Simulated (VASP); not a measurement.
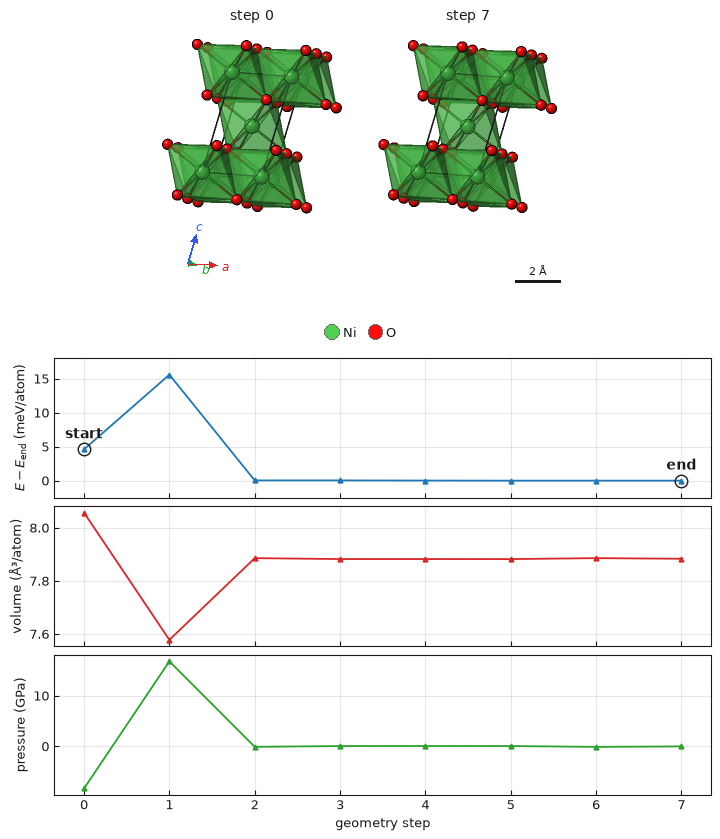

First and last geometry of a relaxation of solid NiO (set up in R-3m), with the history of the run. A polyhedral model of the reduced cell, seen from a free direction. Lengths and directions refer to the drawn axes.

The run lets cell and atoms move.

Method: VASP 6.6.1, Kohn-Sham DFT of a periodic cell, LDA, VASP PAW LDA potentials, recommended.

Input
```
PREC = Accurate
ENCUT = 350
EDIFF = 1E-7
ISMEAR = 0
SIGMA = 0.02
LREAL = False
LASPH = True
NELM = 120
ALGO = Normal
ISIF = 3
LWAVE = False
LCHARG = False
ISPIN = 2
MAGMOM = 2 -2 0 0
LORBIT = 11
LMAXMIX = 4
GGA = CA
IBRION = 2
NSW = 80
EDIFFG = -0.002
```

Command:
```bash
cat potpaw_LDA.64/Ni/POTCAR potpaw_LDA.64/O/POTCAR > POTCAR
mpirun -np 1 vasp_std > vasp.out
```

### Did the run converge, and what did it change?

It converged. The atoms keep their places relative to the cell (all moves are under 0.005 Å). Cell: a = b 2.843 → 2.827 Å (−0.6 %), c 4.887 → 4.841 Å (−0.9 %). Volume −2.2 %. Among the contacts that change: Ni–O 2.005 → 1.990 Å. The space group stays R-3m (No. 166). After 7 geometry steps the energy has fallen by 4.6 meV per atom. All forces vanish by symmetry, so only the cell relaxes. The pressure goes from −8.33 to −0.02 GPa. At step 1 the optimiser overshot: the energy rose above the start, and the next steps came back. It ran on 1 thread of AMD EPYC 9R14 (Zen 4), with other jobs on the host.

The LDA cell relaxation behind this (4 atoms in its input) took 74 s (wall time) on one MPI rank of AMD EPYC 9R14 (Zen 4). The machine was shared with other jobs, which can slow a run.

Follow-up:

There is a fault in the input of the VASP run above. ENCUT = 350 eV lies below the default cutoff (ENMAX) of the O potential. An incomplete basis shows most in the stress, where it acts as a false pressure (Pulay stress), and so also in a relaxed cell. The usual choice for stresses is about 1.3 times the largest ENMAX.

The run was repeated with this line in the INCAR, and nothing else changed:

```
ENCUT = 520
```

|  | first run | second run |
| --- | --- | --- |
| relaxed volume per atom (Å³) | 7.88 | 8.36 |
| relaxed length of the first cell vector (Å) | 2.827 | 2.883 |
| relaxed length of the third cell vector (Å) | 4.841 | 4.936 |

With the change the relaxed volume per atom grows by 0.48 Å³ (6.1 %). As far as this setting goes, the second run's values are the better ones. The other settings and the input cell are as before, and weren't tested. The table's cell vectors are those of the input file, which needn't be the axes named or drawn above.

Both runs used VASP 6.6.1, the later one in a build with local bug fixes that don't change this comparison. The second took 212 s on one core of an Intel Xeon Platinum 8375C, on a shared host.
